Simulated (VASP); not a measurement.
## Potential calculation of AlGaN2 (part 2 of 2)

AlGaN2 (interface cell, 8 atoms in the cell); Kohn-Sham DFT of a periodic cell, LDA, VASP PAW LDA potentials, recommended, no spin polarisation (VASP 6.6.1); cutoff 220 eV, 3×2×2 k-mesh, Gaussian smearing of 0.05 eV. 

Geometry of the input (Å; fractional positions):
```
3.1378  0.0000  0.0000
0.0000  4.4375  0.0000
-0.0000  0.0000  6.2776
Al 0.0000  0.0000  0.0000
Al 0.5000  0.5000  0.2414
N  -0.0000  0.2500  0.2414
N  0.5000  0.7500  -0.0000
N  -0.0000  0.2500  0.7414
N  0.5000  0.7500  0.4828
Ga -0.0000  0.0000  0.4828
Ga 0.5000  0.5000  0.7414
```

Parts of OUTCAR, continued
```
 k-point     1 :       0.0000    0.0000    0.0000
  band No.  band energies     occupation
      1     -10.3875      2.00000
      2      -9.3290      2.00000
      3      -9.1979      2.00000
      4      -8.6860      2.00000
      5      -7.8892      2.00000
      6      -7.8283      2.00000
      7      -7.7672      2.00000
      8      -7.7248      2.00000
      9      -7.6579      2.00000
     10      -7.6307      2.00000
     11      -7.5671      2.00000
     12      -7.3330      2.00000
     13      -6.9811      2.00000
     14      -6.3276      2.00000
     15      -0.2515      2.00000
     16       0.5248      2.00000
     17       0.7307      2.00000
     18       2.4807      2.00000
     19       2.5226      2.00000
     20       3.3330      2.00000
     21       3.3475      2.00000
     22       4.6211      2.00000
     23       4.7698      2.00000
     24       5.4375      2.00000
     25       5.4822      2.00000
     26       5.5490      2.00000
     27       7.9429      0.00000
     28       8.5716      0.00000
     29      12.2914      0.00000
     30      13.0165      0.00000
     31      13.3823      0.00000

 k-point     2 :       0.3333    0.0000    0.0000
  band No.  band energies     occupation
      1      -9.6546      2.00000
      2      -9.2384      2.00000
      3      -8.9984      2.00000
      4      -8.5805      2.00000
      5      -7.7823      2.00000
      6      -7.7441      2.00000
      7      -7.7333      2.00000
      8      -7.7159      2.00000
      9      -7.6220      2.00000
     10      -7.6073      2.00000
     11      -7.5405      2.00000
     12      -7.0647      2.00000
     13      -6.6324      2.00000
     14      -6.1183      2.00000
     15      -0.2581      2.00000
     16       0.2248      2.00000
     17       0.7390      2.00000
     18       1.4534      2.00000
     19       1.9541      2.00000
     20       3.0085      2.00000
     21       3.0768      2.00000
     22       3.1582      2.00000
     23       3.1750      2.00000
     24       4.0128      2.00000
     25       4.0289      2.00000
     26       5.3256      2.00000
     27       9.5411      0.00000
     28       9.5706      0.00000
     29      11.0908      0.00000
     30      11.2128      0.00000
     31      13.2474      0.00000

 k-point     3 :       0.0000    0.5000    0.0000
  band No.  band energies     occupation
      1      -9.6310      2.00000
      2      -9.5654      2.00000
      3      -9.2054      2.00000
      4      -8.9476      2.00000
      5      -7.8356      2.00000
      6      -7.8351      2.00000
      7      -7.7784      2.00000
      8      -7.7603      2.00000
      9      -7.6086      2.00000
     10      -7.6073      2.00000
     11      -7.5982      2.00000
     12      -7.5846      2.00000
     13      -6.8759      2.00000
     14      -6.7895      2.00000
     15      -1.1768      2.00000
     16      -1.1602      2.00000
     17       2.2053      2.00000
     18       2.2650      2.00000
     19       4.0222      2.00000
     20       4.1240      2.00000
     21       4.1543      2.00000
     22       4.1718      2.00000
     23       4.8520      2.00000
     24       4.8523      2.00000
     25       4.8563      2.00000
     26       4.9302      2.00000
     27      10.3676      0.00000
     28      10.5314      0.00000
     29      11.0575      0.00000
     30      11.1805      0.00000
     31      13.8678      0.00000

 k-point     4 :       0.3333    0.5000    0.0000
  band No.  band energies     occupation
      1      -9.4113      2.00000
      2      -9.3248      2.00000
      3      -8.9476      2.00000
      4      -8.6424      2.00000
      5      -7.8061      2.00000
      6      -7.8039      2.00000
      7      -7.6630      2.00000
      8      -7.6621      2.00000
      9      -7.6160      2.00000
     10      -7.6130      2.00000
     11      -7.3044      2.00000
     12      -7.2581      2.00000
     13      -6.3793      2.00000
     14      -6.2911      2.00000
     15      -0.5173      2.00000
     16      -0.4424      2.00000
     17       0.1886      2.00000
     18       0.2530      2.00000
     19       2.0766      2.00000
     20       2.1160      2.00000
     21       3.4461      2.00000
     22       3.4670      2.00000
     23       4.6197      2.00000
     24       4.6306      2.00000
     25       4.7043      2.00000
     26       4.7410      2.00000
     27      11.1266      0.00000
     28      11.2508      0.00000
     29      11.9749      0.00000
     30      12.0102      0.00000
     31      14.1843      0.00000

 k-point     5 :       0.0000    0.0000    0.5000
  band No.  band energies     occupation
      1     -10.0226      2.00000
      2      -9.8051      2.00000
      3      -9.1284      2.00000
      4      -8.7226      2.00000
      5      -7.8818      2.00000
      6      -7.8366      2.00000
      7      -7.7933      2.00000
      8      -7.7507      2.00000
      9      -7.7338      2.00000
     10      -7.6457      2.00000
     11      -7.6089      2.00000
     12      -7.5934      2.00000
     13      -6.5944      2.00000
     14      -6.1990      2.00000
     15      -0.0020      2.00000
     16       0.5655      2.00000
     17       1.2453      2.00000
     18       1.6271      2.00000
     19       2.5079      2.00000
     20       3.4630      2.00000
     21       3.5352      2.00000
     22       3.7281      2.00000
     23       4.3164      2.00000
     24       4.8774      2.00000
     25       5.2243      2.00000
     26       5.7231      2.00000
     27       9.9596      0.00000
     28      10.2425      0.00000
     29      10.3700      0.00000
     30      10.7812      0.00000
     31      13.8536      0.00000

 k-point     6 :       0.3333    0.0000    0.5000
  band No.  band energies     occupation
      1      -9.4746      2.00000
      2      -9.3246      2.00000
      3      -9.0250      2.00000
      4      -8.5948      2.00000
      5      -7.7721      2.00000
      6      -7.7408      2.00000
      7      -7.7315      2.00000
      8      -7.7291      2.00000
      9      -7.6289      2.00000
     10      -7.5998      2.00000
     11      -7.4449      2.00000
     12      -7.4118      2.00000
     13      -6.5912      2.00000
     14      -6.0139      2.00000
     15      -0.0094      2.00000
     16       0.7546      2.00000
     17       1.4467      2.00000
     18       1.7759      2.00000
     19       1.9238      2.00000
     20       2.1049      2.00000
     21       2.5280      2.00000
     22       2.6589      2.00000
     23       3.6644      2.00000
     24       3.9190      2.00000
     25       4.0542      2.00000
     26       4.1459      2.00000
     27      10.3840      0.00000
     28      10.5427      0.00000
     29      11.2791      0.00000
     30      11.5363      0.00000
     31      13.2182      0.00000

 k-point     7 :       0.0000    0.5000    0.5000
  band No.  band energies     occupation
      1      -9.5538      2.00000
      2      -9.4412      2.00000
      3      -9.2788      2.00000
      4      -8.9665      2.00000
      5      -7.8248      2.00000
      6      -7.8246      2.00000
      7      -7.7400      2.00000
      8      -7.7284      2.00000
      9      -7.5775      2.00000
     10      -7.5760      2.00000
     11      -7.5148      2.00000
     12      -7.4995      2.00000
     13      -7.1430      2.00000
     14      -7.0411      2.00000
     15       0.1883      2.00000
     16       0.2470      2.00000
     17       0.8872      2.00000
     18       0.9187      2.00000
     19       4.0572      2.00000
     20       4.1772      2.00000
     21       4.2721      2.00000
     22       4.3576      2.00000
     23       4.6012      2.00000
     24       4.7706      2.00000
     25       4.8203      2.00000
     26       4.8969      2.00000
     27      11.0257      0.00000
     28      11.1146      0.00000
     29      11.7598      0.00000
     30      11.8030      0.00000
     31      13.8494      0.00000

 k-point     8 :       0.3333    0.5000    0.5000
  band No.  band energies     occupation
      1      -9.3836      2.00000
      2      -9.2823      2.00000
      3      -8.9700      2.00000
      4      -8.6448      2.00000
      5      -7.8091      2.00000
      6      -7.8071      2.00000
      7      -7.6787      2.00000
      8      -7.6762      2.00000
      9      -7.6221      2.00000
     10      -7.6187      2.00000
     11      -7.2485      2.00000
     12      -7.2049      2.00000
     13      -6.5418      2.00000
     14      -6.4512      2.00000
     15      -0.1825      2.00000
     16      -0.0348      2.00000
     17       0.3228      2.00000
     18       0.4691      2.00000
     19       2.1867      2.00000
     20       2.3358      2.00000
     21       2.6085      2.00000
     22       2.7206      2.00000
     23       4.3723      2.00000
     24       4.4865      2.00000
     25       4.5475      2.00000
     26       4.6679      2.00000
     27      12.3091      0.00000
     28      12.3704      0.00000
     29      12.7839      0.00000
     30      12.9028      0.00000
     31      13.1130      0.00000

------------------------ aborting loop because EDIFF is reached ----------------------------------------

  FORCE on cell =-STRESS in cart. coord.  units (eV):
  Direction    XX          YY          ZZ          XY          YZ          ZX
  --------------------------------------------------------------------------------------
  -------------------------------------------------------------------------------------
  Total      -42.5100212    -43.1215835    -42.9464143      0.0000000     -0.2376699      0.0000000
  in kB     -779.1981109   -790.4078949   -787.1970879      0.0000000     -4.3564295      0.0000000
  external PRESSURE =    -785.6010312 kB  Pullay stress =       0.0000000 kB

 VOLUME and BASIS-vectors are now :
 -----------------------------------------------------------------------------
  energy-cutoff  :      220.00
  volume of cell :       87.41
      direct lattice vectors                 reciprocal lattice vectors
     3.137782219  0.000000000  0.000000000     0.318696433  0.000000000  0.000000000
     0.000000000  4.437494170  0.000000000     0.000000000  0.225352409  0.000000000
     0.000000000  0.000000000  6.277596830     0.000000000  0.000000000  0.159296627

 POSITION                                       TOTAL-FORCE (eV/Angst)
 -----------------------------------------------------------------------------------
      0.00000      0.00000      0.00000         0.000000     -0.144861     -0.987338
      1.56889      2.21875      1.51533         0.000000     -0.392940      0.003258
      0.00000      1.10937      1.51533         0.000000      1.052835     -0.820637
      1.56889      3.32812      0.00000         0.000000      0.605283     -0.148347
      0.00000      1.10937      4.65413         0.000000     -0.828791      0.659583
      1.56889      3.32812      3.03067         0.000000     -0.526844      0.231378
      0.00000      0.00000      3.03067         0.000000     -0.085480      1.109856
      1.56889      2.21875      4.65413         0.000000      0.320798     -0.047753
 -----------------------------------------------------------------------------------
    total drift:                                0.000000      0.000465     -0.000931

  FREE ENERGIE OF THE ION-ELECTRON SYSTEM (eV)
  ---------------------------------------------------
  free  energy   TOTEN  =       -59.4675055793 eV

  energy  without entropy=      -59.4675055793  energy(sigma->0) =      -59.46750558
```

CONTCAR
```
AlGaN2
   1.00000000000000
     3.1377822191000000    0.0000000000000000    0.0000000000000000
     0.0000000000000000    4.4374941699999999    0.0000000000000000
     0.0000000000000000    0.0000000000000000    6.2775968299000002
  Al              N               Ga
     2     4     2
Direct
     0.0000000000000000    0.0000000000000000    0.0000000000000000
     0.5000000000000000    0.5000000000000000    0.2413877350000035
     0.0000000000000000    0.2500000000000000    0.2413877350000035
     0.5000000000000000    0.7500000000000000    0.0000000000000000
     0.0000000000000000    0.2500000000000000    0.7413877350000035
     0.5000000000000000    0.7500000000000000    0.4827754698999982
     0.0000000000000000    0.0000000000000000    0.4827754698999982
     0.5000000000000000    0.5000000000000000    0.7413877350000035

  0.00000000E+00  0.00000000E+00  0.00000000E+00
  0.00000000E+00  0.00000000E+00  0.00000000E+00
  0.00000000E+00  0.00000000E+00  0.00000000E+00
  0.00000000E+00  0.00000000E+00  0.00000000E+00
  0.00000000E+00  0.00000000E+00  0.00000000E+00
  0.00000000E+00  0.00000000E+00  0.00000000E+00
  0.00000000E+00  0.00000000E+00  0.00000000E+00
  0.00000000E+00  0.00000000E+00  0.00000000E+00
```

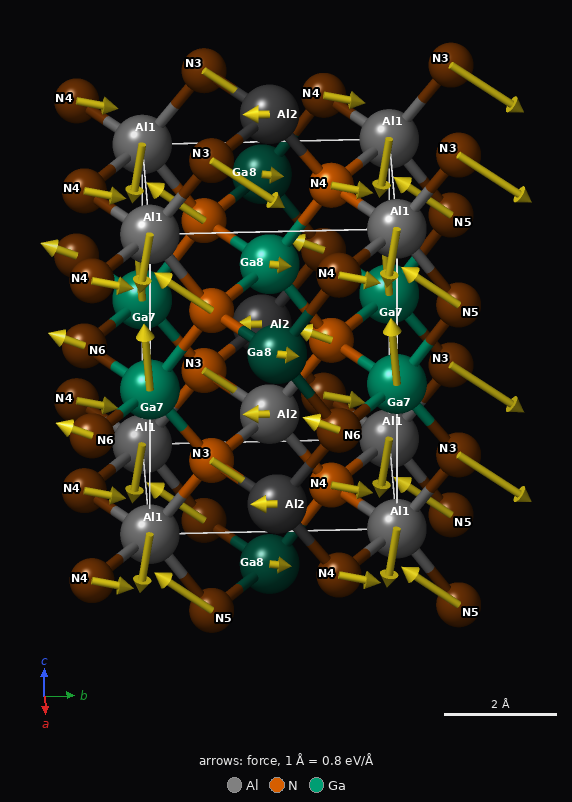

**Figure 1.** Forces on the atoms as yellow arrows (ball-and-stick view of the cell of the calculation, seen at an oblique angle; neighbours outside the cell are drawn fainter; atoms are numbered from 1 in the order of the input). The largest act on N3 (1.33 eV/Å); Ga7 (1.11 eV/Å); N5 (1.06 eV/Å); Al1 (1.00 eV/Å), among others. 

Cost: the VASP run behind this (8 atoms in its input) took 5.9 s (wall time) on 2 MPI ranks of AMD EPYC 7R13 (Zen 3). Command: `mpirun -np 2 vasp_std > vasp.out`. The host was shared, so the time is rough.

Checking the settings:

There is a fault in the input of the VASP run above. ENCUT = 220 eV lies below the default cutoff (ENMAX) of the N potential. An incomplete basis shows most in the stress, where it acts as a false pressure (Pulay stress), and so also in a relaxed cell. The usual choice for stresses is about 1.3 times the largest ENMAX.

The run was repeated with this line in the INCAR, all else as before:

```
ENCUT = 520
```

|  | first run | second run |
| --- | --- | --- |
| pressure (GPa) | -78.56 | -3.90 |
| gap on the k mesh (eV) | 2.22 | 2.76 |
| largest force on an atom (eV/Å) | 1.335 | 1.302 |

With the change the pressure rises by 74.66 GPa and the gap rises by 0.54 eV. As far as this setting goes, the second run's values are the better ones. The other settings and the input cell are as before, and weren't tested.

Both runs used VASP 6.6.1, the later one in a build with local bug fixes that don't change this comparison. The second took 22 s on one core of an Intel Xeon Platinum 8259CL, on a shared host.
